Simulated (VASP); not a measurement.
# Germanium: GW quasiparticle gap

Wanted: how far GW moves the Kohn-Sham levels of Germanium. The cell has space group Fd-3m. The start is a cell from a database of measured crystal structures.

Program: VASP 6.6.1. Level of theory: r2SCAN; plane waves and PAW (Ge_d_GW), in the first sound run; inputs show where later runs differ. Results are calculated unless marked as measured.

**What experiment says.**

For Ge, diamond (Ge reference, 300 K), “Electronic and optical properties of SixGe1-x-ySny alloys lattice-matched to Ge” (2021, arxiv:2109.02782) gives, by photoreflectance: band gap (direct gap E0 (Gamma7c-Gamma8v)) 0.807 eV [room temperature; average of 10 fitting runs of the PR spectrum].

This is a report of a sequence of runs, with most program output left out.

## Step 1: Set-up

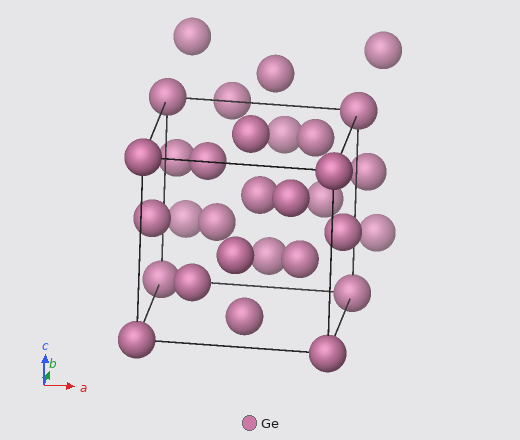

The cell as given, slightly off an axis (germanium pink). 1×2×1 cells are drawn. This picture shows the conventional cell, with its axes. Some periodic images of atoms are drawn too.

As a file:

```xyz
2
Lattice="0.0000 2.8289 2.8289 2.8289 0.0000 2.8289 2.8289 2.8289 0.0000" Properties=species:S:1:pos:R:3 pbc="T T T"
Ge    4.2434    4.2434    4.2434
Ge    2.8289    2.8289    2.8289
```

## Step 2: Ground state

The orbitals come from a self-consistent r2SCAN run with a tight EDIFF and a narrow smearing. KPOINTS_OPT adds the bands along a path, which shows whether the mesh holds the band edges.

The input, INCAR:

```
SYSTEM = Ge
PREC = Accurate
ENCUT = 400
EDIFF = 1E-08
NELM = 100
ISMEAR = 0
SIGMA = 0.01
LREAL = .FALSE.
ALGO = Normal
METAGGA = R2SCAN
LASPH = .TRUE.
NBANDS = 20
LORBIT = 11
LWAVE = .TRUE.
LCHARG = .FALSE.
KPAR = 8
```

The input, POSCAR:

```
Ge
1.0
    0.0000000000      2.8289100000      2.8289100000
    2.8289100000      0.0000000000      2.8289100000
    2.8289100000      2.8289100000      0.0000000000
Ge
2
Direct
    0.7500000000      0.7500000000      0.7500000000
    0.5000000000      0.5000000000      0.5000000000
```

The input, KPOINTS:

```
Automatic mesh
0
Gamma
4 4 4
0 0 0
```

The input, KPOINTS_OPT:

```
Line mode
12
Line-mode
Reciprocal
  0.00000000   0.00000000   0.00000000 GAMMA
  0.50000000   0.00000000   0.50000000 X

  0.50000000   0.00000000   0.50000000 X
  0.50000000   0.25000000   0.75000000 W

  0.50000000   0.25000000   0.75000000 W
  0.37500000   0.37500000   0.75000000 K

  0.37500000   0.37500000   0.75000000 K
  0.00000000   0.00000000   0.00000000 GAMMA

  0.00000000   0.00000000   0.00000000 GAMMA
  0.50000000   0.50000000   0.50000000 L

  0.50000000   0.50000000   0.50000000 L
  0.62500000   0.25000000   0.62500000 U

  0.62500000   0.25000000   0.62500000 U
  0.50000000   0.25000000   0.75000000 W

  0.50000000   0.25000000   0.75000000 W
  0.50000000   0.50000000   0.50000000 L

  0.50000000   0.50000000   0.50000000 L
  0.37500000   0.37500000   0.75000000 K

  0.62500000   0.25000000   0.62500000 U
  0.50000000   0.00000000   0.50000000 X
```

Potentials, in the order of the species: Ge_d_GW (PBE family, release 64).

Command:

```bash
mpirun -np 8 vasp_std
```

The job ended after 24 s (8 MPI ranks of Intel Xeon 6975P-C (Granite Rapids), shared host; peak memory 1.3 GiB; 2.7 min of CPU time).

The PAW data sets were made with PBE, which is usual practice but a small mismatch for other functionals.

Numbers from this step:

```
free energy (TOTEN)               : -27.50 eV
Fermi energy                      : 2.874 eV
pressure                          : 0.3203 GPa
least gap on mesh and path        : 0.4333 eV
least direct gap on mesh and path : 0.4333 eV
```

The highest empty bands on the path are converged less tightly, to about 0.1 eV. Electronic bands along the path, in eV, zero at the valence-band top; v1 is the highest filled band, c1 the lowest empty one:

```
    point     v3     v2     v1    c1    c2     c3     c4
        Γ   0.00   0.00   0.00  0.43  2.71   2.71   2.71
        X  -9.22  -3.25  -3.25  0.97  0.97  10.10  10.10
        W  -9.12  -4.08  -4.08  4.69  4.69   5.06   5.06
        K  -8.60  -4.52  -2.78  1.39  4.42   7.71   7.82
        Γ   0.00   0.00   0.00  0.43  2.71   2.71   2.71
        L  -7.88  -1.50  -1.50  0.45  4.00   4.00   7.62
        U  -8.60  -4.52  -2.78  1.39  4.42   7.71   7.82
        W  -9.12  -4.08  -4.08  4.69  4.69   5.06   5.06
        L  -7.88  -1.50  -1.50  0.45  4.00   4.00   7.62
        K  -8.60  -4.52  -2.78  1.39  4.42   7.71   7.82
jump to U  -8.60  -4.52  -2.78  1.39  4.42   7.71   7.82
        X  -9.22  -3.25  -3.25  0.97  0.97  10.10  10.10
```

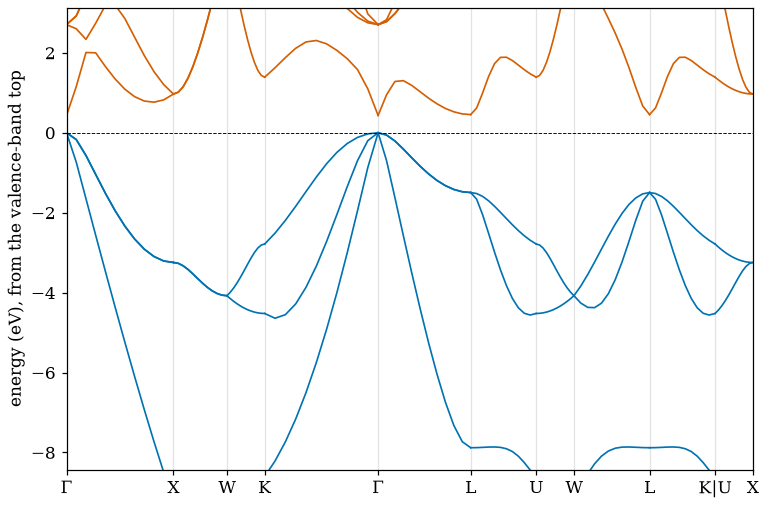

Electronic bands along the path; lines of filled and empty bands in two colours.

The cell has a gap of 0.433 eV on mesh and path. Spin-orbit coupling is left out, which can shift or reorder these edges.

## Step 3: Empty bands

ALGO = Exact makes the empty bands from the converged ground state in one step. LOPTICS writes the k-derivatives of the orbitals (WAVEDER), which give the long-wavelength limit of the screening.

The input, INCAR:

```
SYSTEM = Ge
PREC = Accurate
ENCUT = 400
ISMEAR = 0
SIGMA = 0.01
LREAL = .FALSE.
METAGGA = R2SCAN
LASPH = .TRUE.
NBANDS = 48
ALGO = Exact
NELM = 1
LWAVE = .TRUE.
LCHARG = .FALSE.
LOPTICS = .TRUE.
NEDOS = 1000
CSHIFT = 0.1
```

POSCAR is that of step 2.

KPOINTS is that of step 2.

Command:

```bash
mpirun -np 8 vasp_std
```

Run time: 4.2 s. Hardware: 8 MPI ranks; peak memory 1 GiB; 26 s of CPU time.

WAVECAR now holds 48 bands for 28 electrons. Its independent-particle dielectric tensor has xx, yy, zz = 284.0, 284.0, 284.0 on this mesh, which isn't tested for convergence in mesh or bands and lacks local fields. A value this large is set by the few k points at the smallest gap, and it enters the screening of any GW step.

## Step 4: G0W0, bands in the sums 48

This step: G0W0 on r2SCAN; plane waves and PAW (Ge_d_GW) (VASP 6.6.1).

One pass of GW corrects the levels to first order, with G and W from the starting orbitals.

The input, INCAR:

```
SYSTEM = Ge
PREC = Accurate
ENCUT = 400
ISMEAR = 0
SIGMA = 0.01
LREAL = .FALSE.
METAGGA = R2SCAN
LASPH = .TRUE.
NBANDS = 48
ALGO = EVGW0
NELMGW = 1
ENCUTGW = 200
NOMEGA = 64
PRECFOCK = Fast
NBANDSGW = 24
LWAVE = .FALSE.
LCHARG = .FALSE.
```

POSCAR is that of step 3.

KPOINTS is that of step 3.

Command:

```bash
mpirun -np 8 vasp_std
```

Wall time 13 s (8 MPI ranks); peak memory 1.9 GiB; 91 s of CPU time.

This step gave:

```
quasiparticle gap on the mesh                 : 0.8809 eV
smallest direct quasiparticle gap on the mesh : 1.238 eV
gap of the starting orbitals on the mesh      : 0.4333 eV
```

GW takes the gap from 0.433 to 0.881 eV. The band edges change places after GW: the least gap now runs from band 12 at Γ to band 15 at (0.5, 0, 0), while the states that bound the starting gap (band 12 at Γ, band 15 at Γ) lie 1.238 eV apart. Spin-orbit coupling is left out. The value holds for 48 bands, ENCUTGW = 200 eV and this mesh, and isn't shown to be converged in them. VASP warns that the automatic setting of its frequency mesh failed and advises more k points, so the value is in doubt.

## Step 5: Empty bands

This step: r2SCAN; plane waves and PAW (Ge_d_GW) (VASP 6.6.1).

The empty bands are made again, for the run that follows.

The input, INCAR:

```
SYSTEM = Ge
PREC = Accurate
ENCUT = 400
ISMEAR = 0
SIGMA = 0.01
LREAL = .FALSE.
METAGGA = R2SCAN
LASPH = .TRUE.
NBANDS = 64
ALGO = Exact
NELM = 1
LWAVE = .TRUE.
LCHARG = .FALSE.
LOPTICS = .TRUE.
NEDOS = 1000
CSHIFT = 0.1
```

POSCAR is that of step 4.

KPOINTS is that of step 4.

Command:

```bash
mpirun -np 8 vasp_std
```

The job ended after 4.4 s (8 MPI ranks; peak memory 1.1 GiB).

WAVECAR now holds 64 bands for 28 electrons.

## Step 6: G0W0, bands in the sums 64

This step: G0W0 on r2SCAN; plane waves and PAW (Ge_d_GW) (VASP 6.6.1).

The sums now run over 64 bands at the same response cutoff.

The input, INCAR:

```
SYSTEM = Ge
PREC = Accurate
ENCUT = 400
ISMEAR = 0
SIGMA = 0.01
LREAL = .FALSE.
METAGGA = R2SCAN
LASPH = .TRUE.
NBANDS = 64
ALGO = EVGW0
NELMGW = 1
ENCUTGW = 200
NOMEGA = 64
PRECFOCK = Fast
NBANDSGW = 24
LWAVE = .FALSE.
LCHARG = .FALSE.
```

POSCAR is that of step 5.

KPOINTS is that of step 5.

Command:

```bash
mpirun -np 8 vasp_std
```

Run time: 15 s. Hardware: 8 MPI ranks; peak memory 2 GiB.

The gap is now 0.887 eV, +6 meV against the GW run before. The band edges change places after GW: the least gap now runs from band 12 at Γ to band 15 at (0.5, 0, 0), while the states that bound the starting gap (band 12 at Γ, band 15 at Γ) lie 1.206 eV apart. Spin-orbit coupling is left out. VASP warns that the automatic setting of its frequency mesh failed and advises more k points, so the value is in doubt.

## Step 7: Empty bands

This step: r2SCAN; plane waves and PAW (Ge_d_GW) (VASP 6.6.1).

The input, INCAR:

```
SYSTEM = Ge
PREC = Accurate
ENCUT = 400
ISMEAR = 0
SIGMA = 0.01
LREAL = .FALSE.
METAGGA = R2SCAN
LASPH = .TRUE.
NBANDS = 88
ALGO = Exact
NELM = 1
LWAVE = .TRUE.
LCHARG = .FALSE.
LOPTICS = .TRUE.
NEDOS = 1000
CSHIFT = 0.1
```

POSCAR is that of step 6.

KPOINTS is that of step 6.

Command:

```bash
mpirun -np 8 vasp_std
```

The job ended after 4.6 s (8 MPI ranks; peak memory 1.1 GiB).

WAVECAR now holds 88 bands for 28 electrons.

## Step 8: G0W0, bands in the sums 88

This step: G0W0 on r2SCAN; plane waves and PAW (Ge_d_GW) (VASP 6.6.1).

The sums now run over 88 bands at the same response cutoff.

The input, INCAR:

```
SYSTEM = Ge
PREC = Accurate
ENCUT = 400
ISMEAR = 0
SIGMA = 0.01
LREAL = .FALSE.
METAGGA = R2SCAN
LASPH = .TRUE.
NBANDS = 88
ALGO = EVGW0
NELMGW = 1
ENCUTGW = 200
NOMEGA = 64
PRECFOCK = Fast
NBANDSGW = 24
LWAVE = .FALSE.
LCHARG = .FALSE.
```

POSCAR is that of step 7.

KPOINTS is that of step 7.

Command:

```bash
mpirun -np 8 vasp_std
```

The job ended after 18 s (8 MPI ranks; peak memory 2 GiB; 2 min of CPU time).

The gap is now 0.897 eV, +10 meV against the GW run before. The band edges change places after GW: the least gap now runs from band 12 at Γ to band 15 at (0.5, 0, 0), while the states that bound the starting gap (band 12 at Γ, band 15 at Γ) lie 1.179 eV apart. Spin-orbit coupling is left out. VASP warns that the automatic setting of its frequency mesh failed and advises more k points, so the value is in doubt.

## Step 9: Empty bands

This step: r2SCAN; plane waves and PAW (Ge_d_GW) (VASP 6.6.1).

The input, INCAR:

```
SYSTEM = Ge
PREC = Accurate
ENCUT = 400
ISMEAR = 0
SIGMA = 0.01
LREAL = .FALSE.
METAGGA = R2SCAN
LASPH = .TRUE.
NBANDS = 120
ALGO = Exact
NELM = 1
LWAVE = .TRUE.
LCHARG = .FALSE.
LOPTICS = .TRUE.
NEDOS = 1000
CSHIFT = 0.1
```

POSCAR is that of step 8.

KPOINTS is that of step 8.

Command:

```bash
mpirun -np 8 vasp_std
```

It took 4.8 s on 8 MPI ranks; peak memory 1.1 GiB; 30 s of CPU time.

WAVECAR now holds 120 bands for 28 electrons.

## Step 10: G0W0, bands in the sums 120

This step: G0W0 on r2SCAN; plane waves and PAW (Ge_d_GW) (VASP 6.6.1).

The sums now run over 120 bands at the same response cutoff.

The input, INCAR:

```
SYSTEM = Ge
PREC = Accurate
ENCUT = 400
ISMEAR = 0
SIGMA = 0.01
LREAL = .FALSE.
METAGGA = R2SCAN
LASPH = .TRUE.
NBANDS = 120
ALGO = EVGW0
NELMGW = 1
ENCUTGW = 200
NOMEGA = 64
PRECFOCK = Fast
NBANDSGW = 24
LWAVE = .FALSE.
LCHARG = .FALSE.
```

POSCAR is that of step 9.

KPOINTS is that of step 9.

Command:

```bash
mpirun -np 8 vasp_std
```

Run time: 21 s. Hardware: 8 MPI ranks; peak memory 2 GiB.

The gap is now 0.910 eV, +13 meV against the GW run before. The band edges change places after GW: the least gap now runs from band 12 at Γ to band 15 at (0.5, 0, 0), while the states that bound the starting gap (band 12 at Γ, band 15 at Γ) lie 1.165 eV apart. Spin-orbit coupling is left out. VASP warns that the automatic setting of its frequency mesh failed and advises more k points, so the value is in doubt.

## Step 11: Empty bands

This step: r2SCAN; plane waves and PAW (Ge_d_GW) (VASP 6.6.1).

The input, INCAR:

```
SYSTEM = Ge
PREC = Accurate
ENCUT = 400
ISMEAR = 0
SIGMA = 0.01
LREAL = .FALSE.
METAGGA = R2SCAN
LASPH = .TRUE.
NBANDS = 152
ALGO = Exact
NELM = 1
LWAVE = .TRUE.
LCHARG = .FALSE.
LOPTICS = .TRUE.
NEDOS = 1000
CSHIFT = 0.1
```

POSCAR is that of step 10.

KPOINTS is that of step 10.

Command:

```bash
mpirun -np 8 vasp_std
```

It took 4.8 s on 8 MPI ranks; peak memory 1.1 GiB; 32 s of CPU time.

WAVECAR now holds 152 bands for 28 electrons.

## Step 12: G0W0, bands in the sums 152

This step: G0W0 on r2SCAN; plane waves and PAW (Ge_d_GW) (VASP 6.6.1).

The sums now run over 152 bands at the same response cutoff.

The input, INCAR:

```
SYSTEM = Ge
PREC = Accurate
ENCUT = 400
ISMEAR = 0
SIGMA = 0.01
LREAL = .FALSE.
METAGGA = R2SCAN
LASPH = .TRUE.
NBANDS = 152
ALGO = EVGW0
NELMGW = 1
ENCUTGW = 200
NOMEGA = 64
PRECFOCK = Fast
NBANDSGW = 24
LWAVE = .FALSE.
LCHARG = .FALSE.
```

POSCAR is that of step 11.

KPOINTS is that of step 11.

Command:

```bash
mpirun -np 8 vasp_std
```

It took 25 s on 8 MPI ranks; peak memory 2 GiB; 2.8 min of CPU time.

The gap is now 0.918 eV, +8 meV against the GW run before. The band edges change places after GW: the least gap now runs from band 12 at Γ to band 15 at (0.5, 0, 0), while the states that bound the starting gap (band 12 at Γ, band 15 at Γ) lie 1.160 eV apart. Spin-orbit coupling is left out. VASP warns that the automatic setting of its frequency mesh failed and advises more k points, so the value is in doubt.

## Step 13: Empty bands

This step: r2SCAN; plane waves and PAW (Ge_d_GW) (VASP 6.6.1).

The input, INCAR:

```
SYSTEM = Ge
PREC = Accurate
ENCUT = 400
ISMEAR = 0
SIGMA = 0.01
LREAL = .FALSE.
METAGGA = R2SCAN
LASPH = .TRUE.
NBANDS = 192
ALGO = Exact
NELM = 1
LWAVE = .TRUE.
LCHARG = .FALSE.
LOPTICS = .TRUE.
NEDOS = 1000
CSHIFT = 0.1
```

POSCAR is that of step 12.

KPOINTS is that of step 12.

Command:

```bash
mpirun -np 8 vasp_std
```

Run time: 5.4 s. Hardware: 8 MPI ranks; peak memory 1.1 GiB.

WAVECAR now holds 192 bands for 28 electrons.

## Step 14: G0W0, bands in the sums 192

This step: G0W0 on r2SCAN; plane waves and PAW (Ge_d_GW) (VASP 6.6.1).

The sums now run over 192 bands at the same response cutoff.

The input, INCAR:

```
SYSTEM = Ge
PREC = Accurate
ENCUT = 400
ISMEAR = 0
SIGMA = 0.01
LREAL = .FALSE.
METAGGA = R2SCAN
LASPH = .TRUE.
NBANDS = 192
ALGO = EVGW0
NELMGW = 1
ENCUTGW = 200
NOMEGA = 64
PRECFOCK = Fast
NBANDSGW = 24
LWAVE = .FALSE.
LCHARG = .FALSE.
```

POSCAR is that of step 13.

KPOINTS is that of step 13.

Command:

```bash
mpirun -np 8 vasp_std
```

The job ended after 29 s (8 MPI ranks; peak memory 2.1 GiB).

The gap is now 0.924 eV, +6 meV against the GW run before. The band edges change places after GW: the least gap now runs from band 12 at Γ to band 15 at (0.5, 0, 0), while the states that bound the starting gap (band 12 at Γ, band 15 at Γ) lie 1.155 eV apart. Spin-orbit coupling is left out. VASP warns that the automatic setting of its frequency mesh failed and advises more k points, so the value is in doubt.

## Step 15: Empty bands

This step: r2SCAN; plane waves and PAW (Ge_d_GW) (VASP 6.6.1).

The input, INCAR:

```
SYSTEM = Ge
PREC = Accurate
ENCUT = 400
ISMEAR = 0
SIGMA = 0.01
LREAL = .FALSE.
METAGGA = R2SCAN
LASPH = .TRUE.
NBANDS = 240
ALGO = Exact
NELM = 1
LWAVE = .TRUE.
LCHARG = .FALSE.
LOPTICS = .TRUE.
NEDOS = 1000
CSHIFT = 0.1
```

POSCAR is that of step 14.

KPOINTS is that of step 14.

Command:

```bash
mpirun -np 8 vasp_std
```

It took 6 s on 8 MPI ranks; peak memory 1.1 GiB.

## Going back to the frequency grid

One thing was left open. The log of the run of step 4 says:

```text
 -----------------------------------------------------------------------------
|                                                                             |
|           W    W    AA    RRRRR   N    N  II  N    N   GGGG   !!!           |
|           W    W   A  A   R    R  NN   N  II  NN   N  G    G  !!!           |
|           W    W  A    A  R    R  N N  N  II  N N  N  G       !!!           |
|           W WW W  AAAAAA  RRRRR   N  N N  II  N  N N  G  GGG   !            |
|           WW  WW  A    A  R   R   N   NN  II  N   NN  G    G                |
|           W    W  A    A  R    R  N    N  II  N    N   GGGG   !!!           |
|                                                                             |
|     Automatic setting of frequency mesh for GW failed. Frequency mesh       |
|     properly not suitable for determining QP energies. Consider             |
|     increasing number of kpoints.                                           |
|                                                                             |
 -----------------------------------------------------------------------------
```

NOMEGA = 64 has to cover frequencies up to 199 eV, and near 10 eV its points are 0.37 eV apart. Its first step, 0.29 eV, is too large beside a starting gap of 0.43 eV. The warning suggests more k points, but the grid itself can be refined on the same mesh. Unless CSHIFT is set, fewer frequencies also mean a wider broadening of the response, and a wide broadening shifts the quasiparticle levels.

The cure is more frequencies, with the end of the grid's dense part (OMEGAMAX) set by hand. CSHIFT is fixed as well, or the broadening would change with every grid. After a fresh ground state and empty bands, the GW step runs with these changes:

```diff
-NOMEGA = 64
+NOMEGA = 384
+MAXMEM = 1400
+OMEGAMAX = 30
+CSHIFT = 0.2
```

MAXMEM only caps each rank's memory. Started by `mpirun -np 8 vasp_std`, it gives these band edges in OUTCAR:

```text
 k-point   1 :       0.0000    0.0000    0.0000
  band No.  KS-energies  QP-energies   sigma(KS)   V_xc(KS)     V^pw_x(r,r')   Z            occupation Imag(sigma)
    ...
     14       2.7797       2.9439     -11.9590     -12.1702     -13.4010       0.7777       2.0000       0.0279
    ...
 k-point   3 :       0.5000    0.0000    0.0000
  band No.  KS-energies  QP-energies   sigma(KS)   V_xc(KS)     V^pw_x(r,r')   Z            occupation Imag(sigma)
    ...
     15       3.2337       3.7928     -10.1634     -10.8813      -6.8673       0.7789       0.0000      -0.0380
```

All runs of the test:

| run | NOMEGA | OMEGAMAX (eV) | CSHIFT (eV) | spacing near 10 eV (eV) | grid warning | gap (eV) | wall time |
| --- | --- | --- | --- | --- | --- | --- | --- |
| first run | 64 | default | default | 0.37 | yes | 0.881 | 13 s |
| the same again | 64 | default | default | 0.37 | yes | 0.881 | 32 s |
| test | 192 | 30 | 0.4 | 0.16 | no | 0.871 | 53 s |
| test | 192 | 30 | 0.2 | 0.16 | no | 0.852 | 50 s |
| rerun | 384 | 30 | 0.2 | 0.15 | no | 0.849 | 85 s |

Doubling the grid from 192 to 384 points moves the gap by 3 meV, and the warning is gone. By the logs the larger grid is hardly any finer near 10 eV, so it doesn't test the spacing there. Halving the broadening from 0.4 to 0.2 eV moves it by 18 meV. Apart from that spacing, the rerun is converged in the frequency integration to about 0.02 eV. Differences are taken before rounding. The first run was on 8 MPI ranks of Intel Xeon 6975P-C (Granite Rapids), shared host. The new runs used another build of VASP 6.6.1, on 8 MPI ranks of AMD EPYC (Zen 3) in a virtual machine, shared host.

Each of these GW runs was repeated in this way:

| run | first gap (eV) | rerun (eV) | change (eV) | direct gap (eV) | NOMEGA | last doubling (eV) | wall time, on various hosts |
| --- | --- | --- | --- | --- | --- | --- | --- |
| G0W0 on r2SCAN, 48 bands (step 4) | 0.881 | 0.849 | -0.032 | 1.238 → 1.207 | 64 → 384 | -0.003 | 13 s (8 ranks) → 85 s (8 ranks) |
| G0W0 on r2SCAN, 64 bands | 0.887 | 0.858 | -0.029 | 1.206 → 1.180 | 64 → 384 | -0.003 | 15 s (8 ranks) → 2.3 min (8 ranks) |
| G0W0 on r2SCAN, 88 bands | 0.897 | 0.870 | -0.027 | 1.179 → 1.157 | 64 → 384 | -0.003 | 18 s (8 ranks) → 70 s (8 ranks) |
| G0W0 on r2SCAN, 120 bands | 0.910 | 0.881 | -0.029 | 1.165 → 1.139 | 64 → 384 | -0.003 | 21 s (8 ranks) → 98 s (8 ranks) |
| G0W0 on r2SCAN, 152 bands | 0.918 | 0.888 | -0.030 | 1.160 → 1.129 | 64 → 384 | -0.004 | 25 s (8 ranks) → 1.9 min (8 ranks) |
| G0W0 on r2SCAN, 192 bands | 0.924 | 0.894 | -0.031 | 1.155 → 1.120 | 64 → 384 | -0.003 | 29 s (8 ranks) → 90 s (8 ranks) |

The coarse grids put every gap about 0.03 eV too high. The reruns' values replace them. Differences between these gaps change by up to 0.005 eV. Anything else that rests on VASP's first quasiparticle levels still carries the first grid's error. Convergence in the bands, the response cutoff and the k mesh is a separate matter, which this test doesn't settle.

(Part 1 of 2 ends here.)

[Lines on the potential files, build, host, timing and source positions are cut from VASP's logs without a mark.]

[Logs are printed without paths, hosts, clocks, repeated set-up lines and the standing remarks that a program may print on its own settings, such as how far it seeks lower states.]

[Hosts, paths, dates, database ids (printed as entryN), source tags and the programs' standing remarks are cut or masked in the printed files.]

[Pressures printed for these runs are not shown converged in the cutoff: they can be off by several GPa and have the wrong sign.]

[In band tables of VASP the shares of atoms and orbitals are scaled to a sum of 1 inside the atoms' spheres.]
